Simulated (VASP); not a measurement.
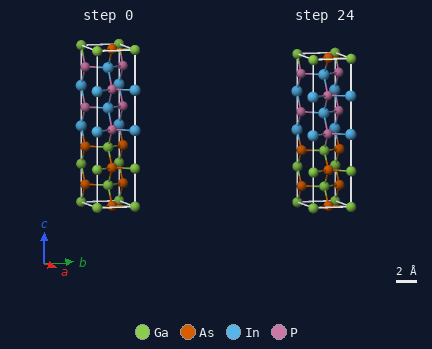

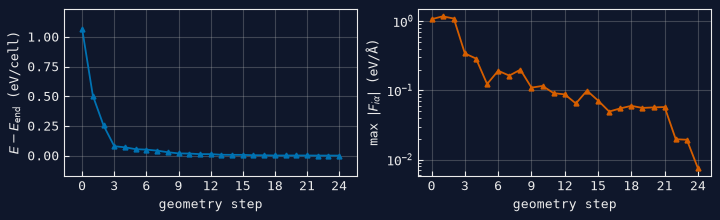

First and last geometry of a relaxation of an interface cell of composition InGaAsP, with the history of the run. The picture is a ball-and-stick view of the cell of the calculation, reduced to other axes, seen slightly off an axis. Lengths and directions refer to the drawn axes.

The run lets the atoms and part of the cell move.

These are results of VASP, Kohn-Sham DFT of a periodic cell, LDA, VASP PAW LDA potentials, recommended, not measurements.

Input
```
SYSTEM = InGaAsP
ALGO = Fast
EDIFF = 1E-6
EDIFFG = -0.02
ENCUT = 220
GGA = CA
IBRION = 2
ISIF = 3
ISMEAR = 0
KPAR = 2
LASPH = .True.
LATTICE_CONSTRAINTS = .FALSE. .FALSE. .TRUE.
LCHARG = .False.
LREAL = .False.
LWAVE = .False.
NELM = 60
NSW = 60
PREC = Accurate
SIGMA = 0.05
```

Command:
```bash
cat potpaw_LDA.64/Ga_d/POTCAR potpaw_LDA.64/As/POTCAR potpaw_LDA.64/In_d/POTCAR potpaw_LDA.64/P/POTCAR > POTCAR
mpirun -np 8 vasp_std > vasp.out
```

Read the history and describe the run.

Answer. It converged. After 24 geometry steps the energy has fallen by 1.066 eV per cell of the calculation. Largest force component: 1.1 eV/Å at the start, 0.0075 eV/Å at the end. Pressure: −10.98 GPa at the start and −5.73 GPa at the end. The atom that moves furthest relative to the cell is an As atom (0.15 Å roughly along [3 0 −1]). Largest moves by element: As 0.15 Å, In 0.13 Å, P 0.11 Å, Ga 0.08 Å. Cell: a unchanged at 5.827 Å, b unchanged at 4.120 Å, c 16.485 → 15.585 Å (−5.5 %). Volume −5.5 %. Near-neighbour distances that change, for instance: Ga–P 2.573 → 2.317 Å, Ga–P 2.475 → 2.318 Å, As–In 2.475 → 2.595 Å, In–P 2.573 → 2.499 Å. Among the angles between lasting bonds that change: Ga–As–In 109.5° → 100.2°, Ga–As–In 107.9° → 100.5°, As–In–P 111.0° → 104.0°.

```json
{"step": "0", "E − E(0), meV/atom": "0.00", "largest force component, eV/Å": "1.0689", "pressure, GPa": "-10.98", "volume, Å³/atom": "24.738"}
{"step": "1", "E − E(0), meV/atom": "-35.13", "largest force component, eV/Å": "1.1748", "pressure, GPa": "-2.29", "volume, Å³/atom": "22.771"}
{"step": "2", "E − E(0), meV/atom": "-50.79", "largest force component, eV/Å": "1.0918", "pressure, GPa": "-5.61", "volume, Å³/atom": "23.456"}
{"step": "3", "E − E(0), meV/atom": "-61.70", "largest force component, eV/Å": "0.3417", "pressure, GPa": "-5.74", "volume, Å³/atom": "23.416"}
{"step": "4", "E − E(0), meV/atom": "-62.28", "largest force component, eV/Å": "0.2888", "pressure, GPa": "-5.78", "volume, Å³/atom": "23.404"}
{"step": "5", "E − E(0), meV/atom": "-63.26", "largest force component, eV/Å": "0.1237", "pressure, GPa": "-5.70", "volume, Å³/atom": "23.378"}
{"step": "6", "E − E(0), meV/atom": "-63.48", "largest force component, eV/Å": "0.1924", "pressure, GPa": "-5.60", "volume, Å³/atom": "23.353"}
{"step": "7", "E − E(0), meV/atom": "-64.03", "largest force component, eV/Å": "0.1636", "pressure, GPa": "-5.53", "volume, Å³/atom": "23.369"}
{"step": "8", "E − E(0), meV/atom": "-64.85", "largest force component, eV/Å": "0.1994", "pressure, GPa": "-5.78", "volume, Å³/atom": "23.413"}
{"step": "9", "E − E(0), meV/atom": "-65.47", "largest force component, eV/Å": "0.1098", "pressure, GPa": "-5.70", "volume, Å³/atom": "23.383"}
{"step": "10", "E − E(0), meV/atom": "-65.56", "largest force component, eV/Å": "0.1161", "pressure, GPa": "-5.66", "volume, Å³/atom": "23.367"}
{"step": "11", "E − E(0), meV/atom": "-65.86", "largest force component, eV/Å": "0.0912", "pressure, GPa": "-6.11", "volume, Å³/atom": "23.421"}
{"step": "12", "E − E(0), meV/atom": "-65.85", "largest force component, eV/Å": "0.0877", "pressure, GPa": "-5.83", "volume, Å³/atom": "23.418"}
{"step": "13", "E − E(0), meV/atom": "-66.20", "largest force component, eV/Å": "0.0648", "pressure, GPa": "-5.77", "volume, Å³/atom": "23.388"}
{"step": "14", "E − E(0), meV/atom": "-66.23", "largest force component, eV/Å": "0.0991", "pressure, GPa": "-5.65", "volume, Å³/atom": "23.360"}
{"step": "15", "E − E(0), meV/atom": "-66.25", "largest force component, eV/Å": "0.0714", "pressure, GPa": "-5.79", "volume, Å³/atom": "23.370"}
{"step": "16", "E − E(0), meV/atom": "-66.43", "largest force component, eV/Å": "0.0495", "pressure, GPa": "-5.61", "volume, Å³/atom": "23.349"}
{"step": "17", "E − E(0), meV/atom": "-66.45", "largest force component, eV/Å": "0.0550", "pressure, GPa": "-5.60", "volume, Å³/atom": "23.338"}
{"step": "18", "E − E(0), meV/atom": "-66.58", "largest force component, eV/Å": "0.0599", "pressure, GPa": "-5.92", "volume, Å³/atom": "23.386"}
{"step": "19", "E − E(0), meV/atom": "-66.57", "largest force component, eV/Å": "0.0559", "pressure, GPa": "-5.70", "volume, Å³/atom": "23.380"}
{"step": "20", "E − E(0), meV/atom": "-66.57", "largest force component, eV/Å": "0.0569", "pressure, GPa": "-5.70", "volume, Å³/atom": "23.382"}
{"step": "21", "E − E(0), meV/atom": "-66.57", "largest force component, eV/Å": "0.0575", "pressure, GPa": "-5.70", "volume, Å³/atom": "23.383"}
{"step": "22", "E − E(0), meV/atom": "-66.61", "largest force component, eV/Å": "0.0197", "pressure, GPa": "-5.70", "volume, Å³/atom": "23.387"}
{"step": "23", "E − E(0), meV/atom": "-66.62", "largest force component, eV/Å": "0.0194", "pressure, GPa": "-5.72", "volume, Å³/atom": "23.389"}
{"step": "24", "E − E(0), meV/atom": "-66.62", "largest force component, eV/Å": "0.0075", "pressure, GPa": "-5.73", "volume, Å³/atom": "23.387"}
```

Timing: the LDA cell relaxation behind this (16 atoms in its input) took 2.3 min on 8 MPI ranks of Intel Xeon Platinum 8559C (Emerald Rapids). The host was shared with other jobs.

A second look at the settings:

There is a fault in the input of the VASP run above. ENCUT = 220 eV lies below the default cutoff (ENMAX) of the Ga_d potential. An incomplete basis shows most in the stress, where it acts as a false pressure (Pulay stress), and so also in a relaxed cell. The usual choice for stresses is about 1.3 times the largest ENMAX.

So the calculation was run again with this line in the INCAR, all else as before:

```
ENCUT = 380
```

|  | first run | second run |
| --- | --- | --- |
| relaxed volume per atom (Å³) | 23.39 | 24.06 |
| relaxed length of the third cell vector (Å) | 15.585 | 16.034 |

With the change the relaxed volume per atom grows by 0.67 Å³ (2.9 %). As far as this setting goes, the second run's values are the better ones. The other settings and the input cell are as before, and weren't tested. The table's cell vectors are those of the input file, which needn't be the axes named or drawn above. Both runs hold part of the cell fixed (LATTICE_CONSTRAINTS).

Both runs used VASP 6.6.1, the later one in a build with local bug fixes that don't change this comparison. The second took 36 min on one core of an Intel Xeon 6975P-C, on a shared host.
